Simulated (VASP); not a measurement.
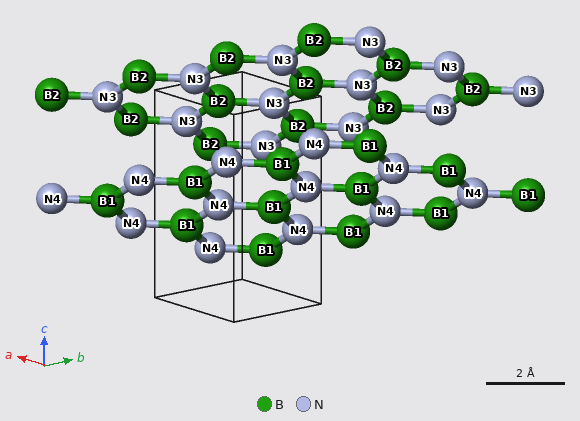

This is the input geometry for a relaxation of crystalline BN (set up in P6_3/mmc). The picture is a ball-and-stick view of the cell of the calculation, repeated 3 × 4 × 1 with one cell outlined, seen from a free direction.

The run lets cell and atoms move.

Computed with Kohn-Sham DFT of a periodic cell, PBE with D3(BJ), VASP PAW PBE potentials, recommended in VASP.

Input file:
```
ALGO = Normal
EDIFF = 1E-7
EDIFFG = -0.002
ENCUT = 350
GGA = PE
IBRION = 2
ISIF = 3
ISMEAR = 0
IVDW = 12
LASPH = True
LCHARG = False
LREAL = False
LWAVE = False
NELM = 80
NSW = 80
PREC = Accurate
SIGMA = 0.02
```

Launched with:
```bash
cat potpaw_PBE.64/B/POTCAR potpaw_PBE.64/N/POTCAR > POTCAR
mpirun -np 1 vasp_std > vasp.out
```

The structure:
```
CELL_PARAMETERS angstrom
2.48894 0.00000 0.00000
-1.24447 2.15549 0.00000
0.00000 0.00000 5.97407
ATOMIC_POSITIONS crystal
B 0.33333 0.66667 0.25000
B 0.66667 0.33333 0.75000
N 0.33333 0.66667 0.75000
N 0.66667 0.33333 0.25000
```

Q: What does the optimiser find from here?

A: After 7 geometry steps the energy has fallen by 43.1 meV per cell of the calculation. All forces vanish by symmetry, so only the cell relaxes. Pressure: −4.75 GPa at the start and 0.03 GPa at the end. No atom moves by more than 0.005 Å relative to the cell. Cell: a = b 2.489 → 2.487 Å (−0.1 %), c 5.974 → 5.691 Å (−4.7 %). Volume −4.9 %. The space group stays P6_3/mmc (No. 194).

The end point in the same view:

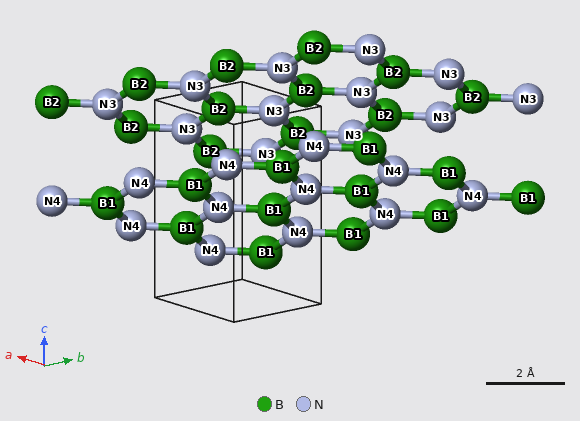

The PBE+D3(BJ) cell relaxation behind this (4 atoms in its input) took 33 s of wall time on one MPI rank of Intel Xeon Platinum 8559C (Emerald Rapids). The host was shared, so the time is rough.

Checking the settings:

A setting needs another look in the VASP run above. ENCUT = 350 eV lies below the default cutoff (ENMAX) of the N potential. An incomplete basis shows most in the stress, where it acts as a false pressure (Pulay stress), and so also in a relaxed cell. The usual choice for stresses is about 1.3 times the largest ENMAX.

So the calculation was run again with this line in the INCAR, all else as before:

```
ENCUT = 520
```

|  | first run | second run |
| --- | --- | --- |
| relaxed volume per atom (Å³) | 7.62 | 8.78 |
| relaxed length of the first cell vector (Å) | 2.487 | 2.507 |
| relaxed length of the third cell vector (Å) | 5.691 | 6.457 |
| gap on the k mesh (eV) | 4.07 | 4.23 |

With the change the relaxed volume per atom grows by 1.16 Å³ (15 %) and the gap rises by 0.16 eV. As far as this setting goes, the second run's values are the better ones. But the second run ends far from its input cell, whose plane waves it kept, so it should be relaxed again from there. The other settings and the input cell are as before, and weren't tested.

Both runs used VASP 6.6.1, the later one in a build with local bug fixes that don't change this comparison. The second took 135 s on one core of an Intel Xeon Platinum 8259CL, on a shared host.
